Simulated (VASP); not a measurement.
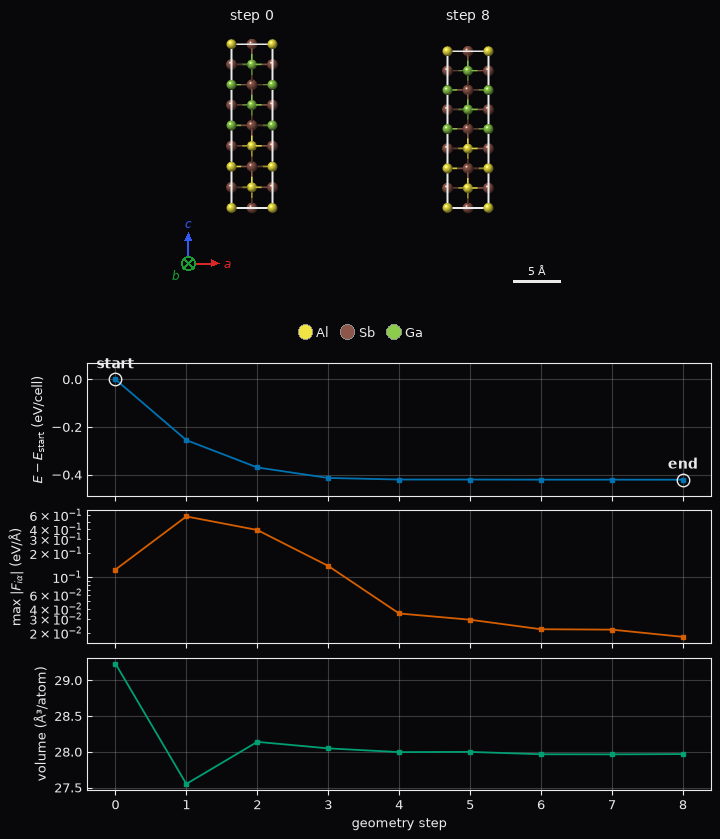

First and last geometry of a relaxation of an interface cell of composition AlGaSb₂, with the history of the run. A ball-and-stick model of the cell of the calculation, seen along the b axis.

The run lets the atoms and part of the cell move.

Computed with Kohn-Sham DFT of a periodic cell, LDA, VASP PAW LDA potentials, recommended (VASP 6.6.1).

The input:
```
  ALGO = Normal
  EDIFF = 1E-7
  EDIFFG = -0.02
  ENCUT = 220
  IBRION = 2
  ISIF = 3
  ISMEAR = 0
  KPAR = 2
  LASPH = True
  LATTICE_CONSTRAINTS = .FALSE. .FALSE. .TRUE.
  LCHARG = False
  LREAL = False
  LWAVE = False
  NELM = 100
  NSW = 60
  PREC = Accurate
  SIGMA = 0.05
```

Command:
```bash
cat potpaw_LDA.64/Al/POTCAR potpaw_LDA.64/Sb/POTCAR potpaw_LDA.64/Ga_d/POTCAR > POTCAR
mpirun -np 8 vasp_std > vasp.out
```

What do the curves and the structures tell?

It converged. After 8 geometry steps the energy has fallen by 0.420 eV per cell of the calculation. The largest force component goes from 0.12 to 0.018 eV/Å. Pressure: −6.76 GPa at the start and −3.40 GPa at the end. A Sb atom moves most relative to the cell: 0.033 Å roughly along +b. By element the largest moves are Sb 0.033 Å, Ga 0.025 Å, Al 0.022 Å. The volume changes by −4.3 %, with a unchanged at 4.357 Å, b unchanged at 6.161 Å, c 17.427 → 16.672 Å (−4.3 %). Some distances before and after: Ga–Sb 2.683 → 2.613 Å, Al–Sb 2.683 → 2.623 Å, Ga–Sb 2.653 → 2.602 Å, Al–Sb 2.653 → 2.622 Å. Among the angles between lasting bonds that change: Al–Sb–Ga 109.0° → 104.8°, Ga–Sb–Ga 109.0° → 105.0°, Sb–Ga–Sb 109.5° → 105.6°.

The LDA cell relaxation behind this (16 atoms in its input) needed 27 s of wall time on 8 MPI ranks of Intel Xeon Platinum 8559C (Emerald Rapids). The host was shared with other jobs, which can slow a run.

Refining the calculation:

A setting needs another look in the VASP run above. ENCUT = 220 eV lies below the default cutoff (ENMAX) of the Ga_d potential. An incomplete basis shows most in the stress, where it acts as a false pressure (Pulay stress), and so also in a relaxed cell. The usual choice for stresses is about 1.3 times the largest ENMAX.

So the calculation was run again with this line in the INCAR, all else as before:

```
ENCUT = 380
```

|  | first run | second run |
| --- | --- | --- |
| relaxed volume per atom (Å³) | 27.97 | 28.78 |
| relaxed length of the third cell vector (Å) | 16.672 | 17.157 |
| gap on the k mesh (eV) | 0.33 | 0.46 |

With the change the relaxed volume per atom grows by 0.81 Å³ (2.9 %) and the gap rises by 0.13 eV. As far as this setting goes, the second run's values are the better ones. The other settings and the input cell are as before, and weren't tested. Both runs hold part of the cell fixed (LATTICE_CONSTRAINTS).

Both runs used VASP 6.6.1, the later one in a build with local bug fixes that don't change this comparison. The second took 240 s on one core of an Intel Xeon 6975P-C, on a shared host.
